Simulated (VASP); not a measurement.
## Run report: TaN, geometry relaxation (part 2 of 2)

TaN (Fm-3m, 2 atoms in the cell); Kohn-Sham DFT of a periodic cell, LDA, VASP PAW LDA potentials, recommended, no spin polarisation (VASP 6.6.1); cutoff 350 eV, 6×6×6 k-mesh, Gaussian smearing of 0.02 eV. The structure derives from a Materials Project entry.

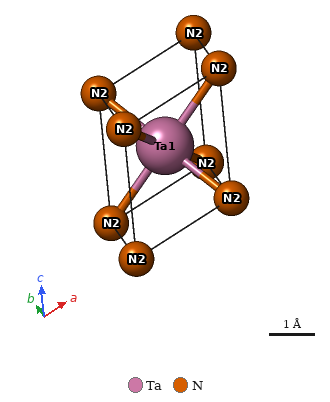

Fig. 1: The geometry at step 1, counting from 0 (ball-and-stick view of the cell of the calculation, seen slightly off an axis; atoms are numbered from 1 in the order of the input).

Parts of OUTCAR, continued:
```
  FORCE on cell =-STRESS in cart. coord.  units (eV):
  Direction    XX          YY          ZZ          XY          YZ          ZX
  --------------------------------------------------------------------------------------
  -------------------------------------------------------------------------------------
  Total       -0.3305560     -0.3305560     -0.3305560     -0.0000000      0.0000000     -0.0000000
  in kB      -26.0933986    -26.0933986    -26.0933986     -0.0000000      0.0000000     -0.0000000
  external PRESSURE =     -26.0933986 kB  Pullay stress =       0.0000000 kB

 VOLUME and BASIS-vectors are now :
 -----------------------------------------------------------------------------
  energy-cutoff  :      350.00
  volume of cell :       20.30
      direct lattice vectors                 reciprocal lattice vectors
     0.000000000  2.165035428  2.165035428    -0.230943103  0.230943103  0.230943103
     2.165035428  0.000000000  2.165035428     0.230943103 -0.230943103  0.230943103
     2.165035428  2.165035428  0.000000000     0.230943103  0.230943103 -0.230943103

 POSITION                                       TOTAL-FORCE (eV/Angst)
 -----------------------------------------------------------------------------------
      2.16504      2.16504      2.16504        -0.000000      0.000000      0.000000
      0.00000      0.00000      0.00000         0.000000     -0.000000     -0.000000
 -----------------------------------------------------------------------------------
    total drift:                                0.000000      0.000000      0.000000

  FREE ENERGIE OF THE ION-ELECTRON SYSTEM (eV)
  ---------------------------------------------------
  free  energy   TOTEN  =       -24.0571399960 eV

  energy  without entropy=      -24.0564330608  energy(sigma->0) =      -24.05678653

--------------------------------------- Ionic step        2  -------------------------------------------

 number of electron      16.0000001 magnetization

------------------------ aborting loop because EDIFF is reached ----------------------------------------

  FORCE on cell =-STRESS in cart. coord.  units (eV):
  Direction    XX          YY          ZZ          XY          YZ          ZX
  --------------------------------------------------------------------------------------
  -------------------------------------------------------------------------------------
  Total        1.0463182      1.0463182      1.0463182      0.0000000      0.0000000      0.0000000
  in kB       84.6017746     84.6017746     84.6017746      0.0000000      0.0000000      0.0000000
  external PRESSURE =      84.6017746 kB  Pullay stress =       0.0000000 kB

 VOLUME and BASIS-vectors are now :
 -----------------------------------------------------------------------------
  energy-cutoff  :      350.00
  volume of cell :       19.82
      direct lattice vectors                 reciprocal lattice vectors
    -0.000000000  2.147772626  2.147772626    -0.232799317  0.232799317  0.232799317
     2.147772626  0.000000000  2.147772626     0.232799317 -0.232799317  0.232799317
     2.147772626  2.147772626  0.000000000     0.232799317  0.232799317 -0.232799317

 POSITION                                       TOTAL-FORCE (eV/Angst)
 -----------------------------------------------------------------------------------
      2.14777      2.14777      2.14777        -0.000000     -0.000000      0.000000
     -0.00000      2.14777      2.14777         0.000000      0.000000     -0.000000
 -----------------------------------------------------------------------------------
    total drift:                               -0.000000     -0.000000      0.000000

  FREE ENERGIE OF THE ION-ELECTRON SYSTEM (eV)
  ---------------------------------------------------
  free  energy   TOTEN  =       -24.0486624969 eV

  energy  without entropy=      -24.0479952671  energy(sigma->0) =      -24.04832888

--------------------------------------- Ionic step        3  -------------------------------------------

 number of electron      15.9999996 magnetization

 Free energy of the ion-electron system (eV)
  ---------------------------------------------------
  ext. energy  EPLUGINS =         0.00000000
  ---------------------------------------------------
  free energy    TOTEN  =       -24.05810734 eV

  energy without entropy =      -24.05740911  energy(sigma->0) =      -24.05775822

 E-fermi :  10.1101     XC(G=0): -13.9481

 val. band max:       10.0254510576   @ k =   0.0000   0.0000   0.0000
 cond. band min:      10.1188199930   @ k =   0.1667   0.1667   0.0000
 fundamental gap:      0.0933689355
 Fermi energy:        10.1100898687

 k-point     1 :       0.0000    0.0000    0.0000
  band No.  band energies     occupation
      1     -25.4469      2.00000
      2     -25.4469      2.00000
      3     -25.4469      2.00000
      4      -9.0443      2.00000
      5       6.1112      2.00000
      6       6.1112      2.00000
      7       6.1112      2.00000
      8       7.7318      2.00000
      9       7.7318      2.00000
     10       7.7318      2.00000
     11      10.0255      2.00000
     12      10.0255      2.00000

 k-point     2 :       0.1667    0.0000    0.0000
  band No.  band energies     occupation
      1     -25.7315      2.00000
      2     -25.4721      2.00000
      3     -25.4721      2.00000
      4      -8.3226      2.00000
      5       3.7079      2.00000
      6       4.4133      2.00000
      7       4.4133      2.00000
      8       8.6275      2.00000
      9       8.6511      2.00000
     10       8.6511      2.00000
     11      12.3490      0.00000
     12      12.3490      0.00000

 k-point     3 :       0.3333    0.0000    0.0000
  band No.  band energies     occupation
      1     -26.2587      2.00000
      2     -25.5217      2.00000
      3     -25.5217      2.00000
      4      -6.6869      2.00000
      5       0.7311      2.00000
      6       2.6874      2.00000
      7       2.6874      2.00000
      8      10.1284      0.19447
      9      10.6577      0.00000
     10      10.6577      0.00000
     11      15.5319      0.00000
     12      15.9936      0.00000

 k-point     4 :       0.5000    0.0000    0.0000
  band No.  band energies     occupation
      1     -26.5046      2.00000
      2     -25.5462      2.00000
      3     -25.5462      2.00000
      4      -5.6056      2.00000
      5      -0.7467      2.00000
      6       2.0690      2.00000
      7       2.0690      2.00000
      8      12.0616      0.00000
      9      12.0616      0.00000
     10      12.2003      0.00000
     11      14.1370      0.00000
     12      18.1103      0.00000

 k-point     5 :       0.1667    0.1667    0.0000
  band No.  band energies     occupation
      1     -25.7100      2.00000
      2     -25.5357      2.00000
      3     -25.5357      2.00000
      4      -8.1955      2.00000
      5       2.6669      2.00000
      6       5.1722      2.00000
      7       5.1722      2.00000
      8       6.5356      2.00000
      9      10.1188      0.53703
     10      10.1188      0.53701
     11      10.5013      0.00000
     12      12.0451      0.00000

 [... the levels of 10 k-points are left out ...]

 k-point    16 :      -0.3333    0.5000    0.1667
  band No.  band energies     occupation
      1     -26.2105      2.00000
      2     -25.9378      2.00000
      3     -25.8226      2.00000
      4      -7.1970      2.00000
      5       2.9281      2.00000
      6       3.1948      2.00000
      7       3.2579      2.00000
      8       7.8964      2.00000
      9      11.7663      0.00000
     10      13.8616      0.00000
     11      13.9697      0.00000
     12      15.3308      0.00000

------------------------ aborting loop because EDIFF is reached ----------------------------------------

  FORCE on cell =-STRESS in cart. coord.  units (eV):
  Direction    XX          YY          ZZ          XY          YZ          ZX
  --------------------------------------------------------------------------------------
  -------------------------------------------------------------------------------------
  Total       -0.0016556     -0.0016556     -0.0016556      0.0000000      0.0000000      0.0000000
  in kB       -0.1314498     -0.1314498     -0.1314498      0.0000000      0.0000000      0.0000000
  external PRESSURE =      -0.1314498 kB  Pullay stress =       0.0000000 kB

 VOLUME and BASIS-vectors are now :
 -----------------------------------------------------------------------------
  energy-cutoff  :      350.00
  volume of cell :       20.18
      direct lattice vectors                 reciprocal lattice vectors
    -0.000000000  2.160842945  2.160842945    -0.231391181  0.231391181  0.231391181
     2.160842945  0.000000000  2.160842945     0.231391181 -0.231391181  0.231391181
     2.160842945  2.160842945  0.000000000     0.231391181  0.231391181 -0.231391181

 POSITION                                       TOTAL-FORCE (eV/Angst)
 -----------------------------------------------------------------------------------
      2.16084      2.16084      2.16084        -0.000000     -0.000000     -0.000000
      0.00000      0.00000      0.00000         0.000000      0.000000      0.000000
 -----------------------------------------------------------------------------------
    total drift:                                0.000000      0.000000      0.000000

  FREE ENERGIE OF THE ION-ELECTRON SYSTEM (eV)
  ---------------------------------------------------
  free  energy   TOTEN  =       -24.0581073364 eV

  energy  without entropy=      -24.0574091058  energy(sigma->0) =      -24.05775822

 reached required accuracy - stopping structural energy minimisation
```

CONTCAR:
```
TaN
   1.00000000000000
    -0.0000000000000000    2.1608429448290716    2.1608429448290716
     2.1608429448290716    0.0000000000000000    2.1608429448290716
     2.1608429448290716    2.1608429448290716    0.0000000000000000
  Ta              N
     1     1
Direct
     0.5000000000000000    0.5000000000000000    0.5000000000000000
     0.0000000000000000    0.0000000000000000    0.0000000000000000

  0.00000000E+00  0.00000000E+00  0.00000000E+00
  0.00000000E+00  0.00000000E+00  0.00000000E+00
```

Trajectory as extended XYZ (Å, eV, eV/Å), 3 frames, from step=0 to step=2:
```
2
Lattice="0.0000 2.1650 2.1650 2.1650 0.0000 2.1650 2.1650 2.1650 0.0000" Properties=species:S:1:pos:R:3:forces:R:3 step=0 energy=-24.05714
Ta    2.1650    2.1650    2.1650    0.0000   0.0000   0.0000
N     0.0000    0.0000    0.0000    0.0000   0.0000   0.0000
2
Lattice="-0.0000 2.1478 2.1478 2.1478 0.0000 2.1478 2.1478 2.1478 0.0000" Properties=species:S:1:pos:R:3:forces:R:3 step=1 energy=-24.04866
Ta    2.1478    2.1478    2.1478    0.0000   0.0000   0.0000
N     0.0000    2.1478    2.1478    0.0000   0.0000   0.0000
2
Lattice="-0.0000 2.1608 2.1608 2.1608 0.0000 2.1608 2.1608 2.1608 0.0000" Properties=species:S:1:pos:R:3:forces:R:3 step=2 energy=-24.05811
Ta    2.1608    2.1608    2.1608    0.0000   0.0000   0.0000
N     0.0000    0.0000    0.0000    0.0000   0.0000   0.0000
```

The run was set up as follows.

INCAR:
```
SYSTEM = TaN
  PREC = Accurate
  ENCUT = 350
  EDIFF = 1E-7
  ISMEAR = 0
  SIGMA = 0.02
  LREAL = .FALSE.
  LASPH = .TRUE.
  NELM = 100
  ALGO = Normal
  ISIF = 3
  LWAVE = .FALSE.
  LCHARG = .FALSE.
  GGA = CA
  IBRION = 2
  NSW = 80
  EDIFFG = -0.002
```

KPOINTS:
```
Automatic mesh
0
G
  6 6 6
  0 0 0
```

POSCAR:
```
TaN                                     
1.0
    0.0000000000      2.1650354281      2.1650354281
    2.1650354281     -0.0000000000      2.1650354281
    2.1650354281      2.1650354281      0.0000000000
  Ta              N             
     1     1
Direct
     0.5000000000000000    0.5000000000000000    0.5000000000000000
     0.0000000000000000    0.0000000000000000    0.0000000000000000
```

Run as:
```bash
cat potpaw_LDA.64/Ta_pv/POTCAR potpaw_LDA.64/N/POTCAR > POTCAR
mpirun -np 1 vasp_std > vasp.out
```

Results in brief:

```json
{"quantity": "outcome", "value": "converged"}
{"quantity": "space group (tolerance 0.01 Å)", "value": "Fm-3m (225)"}
{"quantity": "electrons treated", "value": "16"}
{"quantity": "free energy", "value": "−24.0581 eV"}
{"quantity": "Fermi energy", "value": "10.110 eV"}
{"quantity": "gap on the k-point mesh", "value": "none (metallic)"}
{"quantity": "pressure", "value": "−0.01 GPa"}
{"quantity": "final volume", "value": "20.18 Å³"}
{"quantity": "largest force (length of the vector) at the end", "value": "under 0.001 eV/Å"}
{"quantity": "final cell", "value": "a = 3.056 Å, b = 3.056 Å, c = 3.056 Å, α = 60.00°, β = 60.00°, γ = 60.00°"}
{"quantity": "hardware", "value": "1 thread of Intel Xeon @ 2.50GHz (Skylake/Cascade Lake), 64 GiB of memory available, shared host"}
{"quantity": "wall time", "value": "6.5 s"}
{"quantity": "peak memory", "value": "0.12 GiB"}
```

Remarks:

Spin–orbit coupling is left out, which matters for Ta.

Checking the settings:

There is a fault in the input of the VASP run above. ENCUT = 350 eV lies below the default cutoff (ENMAX) of the N potential. An incomplete basis shows most in the stress, where it acts as a false pressure (Pulay stress), and so also in a relaxed cell. The usual choice for stresses is about 1.3 times the largest ENMAX.

So the calculation was run again with this line in the INCAR, all else as before:

```
ENCUT = 520
```

|  | first run | second run |
| --- | --- | --- |
| relaxed volume per atom (Å³) | 10.09 | 10.35 |
| relaxed length of the first cell vector (Å) | 3.056 | 3.082 |

With the change the relaxed volume per atom grows by 0.26 Å³ (2.6 %). As far as this setting goes, the second run's values are the better ones. The other settings and the input cell are as before, and weren't tested.

Both runs used VASP 6.6.1, the later one in a build with local bug fixes that don't change this comparison. The second took 7.1 s on one core of an Intel Xeon 6975P-C, on a shared host.
